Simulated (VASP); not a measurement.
**Born-charge calculation, with input and output: AlN (part 2 of 2)**

The same run, continued: AlN (P6₃mc, 4 atoms in the cell); Kohn-Sham DFT of a periodic cell, PBE, VASP PAW PBE potentials, recommended, no spin polarisation (VASP 6.6.1); cutoff 250 eV, 12×12×6 k-mesh, Gaussian smearing of 0.02 eV. The structure derives from an entry of the Crystallography Open Database.

Geometry of the input (Å; fractional positions):
```
2.9763  0.0000  0.0000
-1.4881  2.5775  -0.0000
-0.0000  0.0000  4.6953
Al 0.3333  0.6667  0.9968
Al 0.6667  0.3333  0.4968
N  0.3333  0.6667  0.3832
N  0.6667  0.3333  0.8832
```

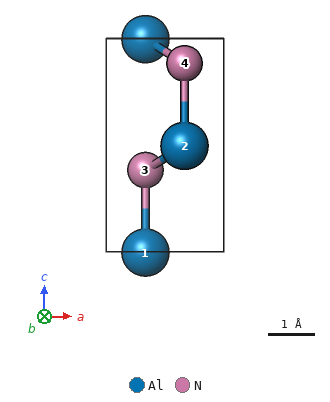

Fig. 1: The structure (ball-and-stick view of the cell of the calculation, along the b axis; atoms are numbered from 1 in the order of the input).

Parts of OUTCAR, continued
```
 -----------------------------------------------------------------------------
  energy-cutoff  :      250.00
  volume of cell :       36.02
      direct lattice vectors                 reciprocal lattice vectors
     2.976282726  0.000000000  0.000000000     0.335989586  0.193983678  0.000000000
    -1.488141363  2.577536447  0.000000000     0.000000000  0.387967356  0.000000000
     0.000000000  0.000000000  4.695341610     0.000000000  0.000000000  0.212977049

 POSITION                                       TOTAL-FORCE (eV/Angst)
 -----------------------------------------------------------------------------------
     -0.00000      1.71836      4.68010         0.000000      0.000000     -0.005937
      1.48814      0.85918      2.33243        -0.000000      0.000000     -0.005937
     -0.00000      1.71836      1.79947        -0.000000      0.000000      0.005937
      1.48814      0.85918      4.14714         0.000000      0.000000      0.005937
 -----------------------------------------------------------------------------------
    total drift:                               -0.000008      0.000004     -0.001867

  FREE ENERGIE OF THE ION-ELECTRON SYSTEM (eV)
  ---------------------------------------------------
  free  energy   TOTEN  =       -28.9887294832 eV

  energy  without entropy=      -28.9887294832  energy(sigma->0) =      -28.98872948

 HEAD OF MICROSCOPIC STATIC DIELECTRIC TENSOR (INDEPENDENT PARTICLE, excluding Hartree and local field effects)
 ------------------------------------------------------
           4.424242    -0.000000     0.000000
          -0.000000     4.424242     0.000000
           0.000000     0.000000     4.663398
 ------------------------------------------------------

 Free energy of the ion-electron system (eV)
  ---------------------------------------------------
  ---------------------------------------------------
  free energy    TOTEN  =        -0.35853695 eV

  energy without entropy =       -0.35853695

------------------------ aborting loop because EDIFF is reached ----------------------------------------

--------------------------------------- Ionic step        2  -------------------------------------------

------------------------ aborting loop because EDIFF is reached ----------------------------------------

--------------------------------------- Ionic step        3  -------------------------------------------

------------------------ aborting loop because EDIFF is reached ----------------------------------------

 PIEZOELECTRIC TENSOR FIELD DIRECTION 3  (e Angst)
 -----------------------------------------------------------------------------
     0.46057 -0.00000  0.00000           ( -0.00064  0.00000  0.00000)
    -0.00000  0.46057  0.00000           (  0.00000 -0.00064  0.00000)
     0.00000  0.00000 -0.46876           (  0.00000  0.00000  0.00390)

 PIEZOELECTRIC TENSOR FIELD DIRECTION 3  (C/m^2)
 -----------------------------------------------------------------------------
     0.20486 -0.00000  0.00000
    -0.00000  0.20486  0.00000
     0.00000  0.00000 -0.20851

[... ionic steps 4 to 9 ...]

--------------------------------------- Ionic step       10  -------------------------------------------

------------------------ aborting loop because EDIFF is reached ----------------------------------------

[... ionic steps 11 to 11 ...]

--------------------------------------- Ionic step       12  -------------------------------------------

 Free energy of the ion-electron system (eV)
  ---------------------------------------------------
  ---------------------------------------------------
  free energy    TOTEN  =        -0.24344022 eV

  energy without entropy =       -0.24344022

------------------------ aborting loop because EDIFF is reached ----------------------------------------

 INTERNAL STRAIN TENSOR  FOR ION    3  DIRECTION 3   (eV/Angst):
 -----------------------------------------------------------------------------
    11.32825 -0.00000 -0.00000
    -0.00000 11.32825 -0.00000
     0.00000  0.00000-25.24200

 MACROSCOPIC STATIC DIELECTRIC TENSOR (including local field effects in DFT)
 ------------------------------------------------------
           4.283574    -0.000000     0.000000
          -0.000000     4.283574     0.000000
           0.000000     0.000000     4.552051
 ------------------------------------------------------

 PIEZOELECTRIC TENSOR (including local field effects)  for field in x, y, z        (e  Angst)
          XX          YY          ZZ          XY          YZ          ZX
  --------------------------------------------------------------------------------
  x     0.00000     0.00000     0.00000     0.00000    -0.00000     0.70145
  y     0.00000     0.00000     0.00000     0.00000     0.70145    -0.00000
  z     0.46057     0.46057    -0.46876    -0.00000    -0.00000     0.00000

 PIEZOELECTRIC TENSOR (including local field effects)  for field in x, y, z        (C/m^2)
          XX          YY          ZZ          XY          YZ          ZX
  --------------------------------------------------------------------------------
  x     0.00000     0.00000     0.00000     0.00000    -0.00000     0.31200
  y     0.00000     0.00000     0.00000     0.00000     0.31200    -0.00000
  z     0.20486     0.20486    -0.20851    -0.00000    -0.00000     0.00000

 BORN EFFECTIVE CHARGES (including local field effects) (in |e|, cummulative output)
 ---------------------------------------------------------------------------------
 ion    1
    1     2.43343    -0.00000     0.00000
    2    -0.00000     2.43343     0.00000
    3     0.00000     0.00000     2.63468
 ion    2
    1     2.43343    -0.00000    -0.00000
    2    -0.00000     2.43343     0.00000
    3     0.00000    -0.00000     2.63468
 ion    3
    1    -2.43343     0.00000     0.00000
    2     0.00000    -2.43343    -0.00000
    3    -0.00000     0.00000    -2.63468
 ion    4
    1    -2.43343     0.00000     0.00000
    2     0.00000    -2.43343     0.00000
    3     0.00000     0.00000    -2.63468

 INTERNAL STRAIN TENSOR FOR ION    4 for displacements in x,y,z  (eV/Angst):
          X           Y           Z          XY          YZ          ZX
  --------------------------------------------------------------------------------
  x    -0.00000     0.00000     0.00000    20.71111    -0.00000    10.64749
  y    20.71111   -20.71111    -0.00000     0.00000    10.61507    -0.00000
  z    11.32825    11.32825   -25.24200    -0.00000     0.00000     0.00000

 SECOND DERIVATIVES (NOT SYMMETRIZED)
 ------------------------------------
               1X          1Y          1Z          2X          2Y          2Z          3X          3Y          3Z          4X          4Y          4Z
  1X   -25.072627    0.000000    0.000000    0.922414   -0.000000   -0.000000    1.031269   -0.000000    0.000000   23.118945   -0.000000   -0.000000
  1Y     0.000000  -25.072627    0.000000   -0.000000    0.922414   -0.000000   -0.000000    1.031269    0.000000   -0.000000   23.118945   -0.000000
  1Z    -0.000000    0.000000  -28.803455    0.000000   -0.000000    9.872786    0.000000    0.000000   12.438708    0.000000   -0.000000    6.491961
  2X     0.922414   -0.000000    0.000000  -25.072627    0.000000    0.000000   23.118945   -0.000000    0.000000    1.031269   -0.000000    0.000000
  2Y    -0.000000    0.922414    0.000000    0.000000  -25.072627    0.000000   -0.000000   23.118945    0.000000   -0.000000    1.031269    0.000000
  2Z     0.000000    0.000000    9.872786    0.000000    0.000000  -28.803455   -0.000000    0.000000    6.491961   -0.000000    0.000000   12.438708
  3X     1.043397   -0.000000   -0.000000   23.130672   -0.000000    0.000000  -25.287728    0.000000    0.000000    1.113659   -0.000000    0.000000
  3Y    -0.000000    1.043397    0.000000   -0.000000   23.130672   -0.000000    0.000000  -25.287728    0.000000   -0.000000    1.113659    0.000000
  3Z     0.000000    0.000000   12.413015    0.000000    0.000000    6.522701    0.000000    0.000000  -27.710539   -0.000000    0.000000    8.774823
  4X    23.130672   -0.000000    0.000000    1.043397   -0.000000    0.000000    1.113659   -0.000000   -0.000000  -25.287728    0.000000    0.000000
  4Y    -0.000000   23.130672    0.000000   -0.000000    1.043397    0.000000   -0.000000    1.113659    0.000000    0.000000  -25.287728   -0.000000
  4Z     0.000000   -0.000000    6.522701   -0.000000   -0.000000   12.413015    0.000000    0.000000    8.774823   -0.000000   -0.000000  -27.710539

 Eigenvectors and eigenvalues of the dynamical matrix
 ----------------------------------------------------

   1 f  =   25.594168 THz   160.812903 2PiTHz  853.729564 cm-1   105.848928 meV
             X         Y         Z           dx          dy          dz
     -0.000000  1.718358  4.680104    -0.000000   -0.000000    0.167767
      1.488141  0.859179  2.332433     0.000000    0.000000   -0.167767
     -0.000000  1.718358  1.799468    -0.000000   -0.000000   -0.686917
      1.488141  0.859179  4.147139     0.000000    0.000000    0.686917

   2 f  =   25.453837 THz   159.931173 2PiTHz  849.048600 cm-1   105.268563 meV
             X         Y         Z           dx          dy          dz
     -0.000000  1.718358  4.680104     0.394805   -0.011505    0.000000
      1.488141  0.859179  2.332433    -0.394805    0.011505   -0.000000
     -0.000000  1.718358  1.799468     0.586263   -0.017084   -0.000000
      1.488141  0.859179  4.147139    -0.586263    0.017084    0.000000

   3 f  =   25.453837 THz   159.931173 2PiTHz  849.048600 cm-1   105.268563 meV
             X         Y         Z           dx          dy          dz
     -0.000000  1.718358  4.680104     0.011505    0.394805    0.000000
      1.488141  0.859179  2.332433    -0.011505   -0.394805   -0.000000
     -0.000000  1.718358  1.799468     0.017084    0.586263   -0.000000
      1.488141  0.859179  4.147139    -0.017084   -0.586263    0.000000

   4 f  =   25.312814 THz   159.045099 2PiTHz  844.344579 cm-1   104.685339 meV
             X         Y         Z           dx          dy          dz
     -0.000000  1.718358  4.680104    -0.412993    0.012035   -0.000000
      1.488141  0.859179  2.332433    -0.412993    0.012035    0.000000
     -0.000000  1.718358  1.799468     0.573596   -0.016714    0.000000
      1.488141  0.859179  4.147139     0.573596   -0.016714   -0.000000

   5 f  =   25.312814 THz   159.045099 2PiTHz  844.344578 cm-1   104.685339 meV
             X         Y         Z           dx          dy          dz
     -0.000000  1.718358  4.680104     0.012035    0.412993    0.000000
      1.488141  0.859179  2.332433     0.012035    0.412993   -0.000000
     -0.000000  1.718358  1.799468    -0.016714   -0.573596   -0.000000
      1.488141  0.859179  4.147139    -0.016714   -0.573596    0.000000

   6 f  =   22.405768 THz   140.779594 2PiTHz  747.375983 cm-1    92.662770 meV
             X         Y         Z           dx          dy          dz
     -0.000000  1.718358  4.680104    -0.000000    0.000000   -0.413266
      1.488141  0.859179  2.332433    -0.000000    0.000000   -0.413266
     -0.000000  1.718358  1.799468     0.000000    0.000000    0.573769
      1.488141  0.859179  4.147139     0.000000   -0.000000    0.573769

   7 f  =   18.225310 THz   114.513002 2PiTHz  607.930912 cm-1    75.373793 meV
             X         Y         Z           dx          dy          dz
     -0.000000  1.718358  4.680104    -0.000000    0.000000    0.686917
      1.488141  0.859179  2.332433     0.000000   -0.000000   -0.686917
     -0.000000  1.718358  1.799468     0.000000    0.000000    0.167767
      1.488141  0.859179  4.147139     0.000000   -0.000000   -0.167767

   8 f  =    6.959269 THz    43.726374 2PiTHz  232.136214 cm-1    28.781209 meV
             X         Y         Z           dx          dy          dz
     -0.000000  1.718358  4.680104     0.586263   -0.017084    0.000000
      1.488141  0.859179  2.332433    -0.586263    0.017084   -0.000000
     -0.000000  1.718358  1.799468    -0.394805    0.011505    0.000000
      1.488141  0.859179  4.147139     0.394805   -0.011505   -0.000000

   9 f  =    6.959269 THz    43.726374 2PiTHz  232.136214 cm-1    28.781209 meV
             X         Y         Z           dx          dy          dz
     -0.000000  1.718358  4.680104    -0.017084   -0.586263    0.000000
      1.488141  0.859179  2.332433     0.017084    0.586263    0.000000
     -0.000000  1.718358  1.799468     0.011505    0.394805    0.000000
      1.488141  0.859179  4.147139    -0.011505   -0.394805    0.000000

  10 f/i=    0.001416 THz     0.008899 2PiTHz    0.047242 cm-1     0.005857 meV
             X         Y         Z           dx          dy          dz
     -0.000000  1.718358  4.680104    -0.000000   -0.000000    0.573769
      1.488141  0.859179  2.332433    -0.000000   -0.000000    0.573769
     -0.000000  1.718358  1.799468    -0.000000   -0.000000    0.413266
      1.488141  0.859179  4.147139    -0.000000   -0.000000    0.413266

  11 f/i=    0.005925 THz     0.037231 2PiTHz    0.197652 cm-1     0.024506 meV
             X         Y         Z           dx          dy          dz
     -0.000000  1.718358  4.680104    -0.488924   -0.300408   -0.000000
      1.488141  0.859179  2.332433    -0.488924   -0.300408   -0.000000
     -0.000000  1.718358  1.799468    -0.352028   -0.216296   -0.000000
      1.488141  0.859179  4.147139    -0.352028   -0.216296   -0.000000

  12 f/i=    0.005925 THz     0.037231 2PiTHz    0.197652 cm-1     0.024506 meV
             X         Y         Z           dx          dy          dz
     -0.000000  1.718358  4.680104    -0.300408    0.488924    0.000000
      1.488141  0.859179  2.332433    -0.300408    0.488924    0.000000
     -0.000000  1.718358  1.799468    -0.216296    0.352028    0.000000
      1.488141  0.859179  4.147139    -0.216296    0.352028    0.000000

--------------------------------------------------------------------------------------------------------

 MACROSCOPIC STATIC DIELECTRIC TENSOR IONIC CONTRIBUTION
 ------------------------------------------------------
           2.462370    -0.000000     0.000000
          -0.000000     2.462370    -0.000000
           0.000000    -0.000000     3.683690
 ------------------------------------------------------

 ELASTIC MODULI CONTR FROM IONIC RELAXATION (kBar)
 Direction    XX          YY          ZZ          XY          YZ          ZX
 --------------------------------------------------------------------------------
 XX       -2062.7614    854.4981   1345.7331      0.0000     -0.0000      0.0000
 YY         854.4981  -2062.7614   1345.7331      0.0000     -0.0000     -0.0000
 ZZ        1345.7331   1345.7331  -2997.6872     -0.0000     -0.0000      0.0000
 XY           0.0000      0.0000     -0.0000  -1458.6298      0.0000     -0.0000
 YZ          -0.0000      0.0000     -0.0000      0.0000   -394.3239      0.0000
 ZX           0.0000     -0.0000      0.0000      0.0000      0.0000   -410.4114
 --------------------------------------------------------------------------------

 PIEZOELECTRIC TENSOR IONIC CONTR  for field in x, y, z        (C/m^2)
          XX          YY          ZZ          XY          YZ          ZX
  --------------------------------------------------------------------------------
  x     0.00000    -0.00000     0.00000    -0.00000     0.00000    -0.94593
  y    -0.00000     0.00000    -0.00000     0.00000    -0.92720     0.00000
  z    -1.40372    -1.40372     3.12685     0.00000     0.00000    -0.00000
```

CONTCAR
```
AlN
   1.00000000000000
     2.9762827256000000    0.0000000000000000    0.0000000000000000
    -1.4881413629000000    2.5775364475000000    0.0000000000000000
     0.0000000000000000    0.0000000000000000    4.6953416103999999
  Al              N
     2     2
Direct
     0.3333333300000021    0.6666666699999979    0.9967546371856741
     0.6666666699999979    0.3333333300000021    0.4967546371856812
     0.3333333300000021    0.6666666699999979    0.3832453628143284
     0.6666666699999979    0.3333333300000021    0.8832453628143284

  0.00000000E+00  0.00000000E+00  0.00000000E+00
  0.00000000E+00  0.00000000E+00  0.00000000E+00
  0.00000000E+00  0.00000000E+00  0.00000000E+00
  0.00000000E+00  0.00000000E+00  0.00000000E+00
```

Results in brief

```csv
quantity,value
outcome,converged
space group (tolerance 0.01 Å),P6₃mc (186)
electrons treated,16
Fermi energy of the self-consistent step,8.098 eV
gap on the k-point mesh,5.00 eV
"ε∞ (xx, yy, zz)","4.28, 4.28, 4.55"
wall time,2.4 min (CPU time 9 min)
peak memory,0.23 GiB
```

Hardware: 4 MPI ranks of AMD EPYC 7R43 (Zen 3). The host was shared with other jobs.

A closer look at the VASP input:

A setting needs another look in the VASP run above. ENCUT = 250 eV lies below the default cutoff (ENMAX) of the N potential. An incomplete basis shows most in the stress, where it acts as a false pressure (Pulay stress), and so also in a relaxed cell. The usual choice for stresses is about 1.3 times the largest ENMAX.

The run was repeated with this line in the INCAR, and nothing else changed:

```
ENCUT = 520
```

|  | first run | second run |
| --- | --- | --- |
| gap on the k mesh (eV) | 5.00 | 5.07 |
| electronic dielectric constant, mean of the diagonal | 4.37 | 4.28 |
| largest Born charge in size, mean of the diagonal (e) | 2.50 | 2.55 |
| lowest mode of the calculated cell (cm⁻¹) | 0 | 0 |
| highest mode of the calculated cell (cm⁻¹) | 854 | 853 |

With the change the largest Born charge rises by 0.05 e and the dielectric constant falls by 0.09 (2.1 %). As far as this setting goes, the second run's values are the better ones. The other settings and the input cell are as before, and weren't tested.

Both runs used VASP 6.6.1, the later one in a build with local bug fixes that don't change this comparison. The second took 10 min on one core of an Intel Xeon Platinum 8375C, on a shared host.

The calculation was started with:

```sh
cat potpaw_PBE.64/Al/POTCAR potpaw_PBE.64/N/POTCAR > POTCAR
mpirun -np 4 vasp_std > vasp.out
```
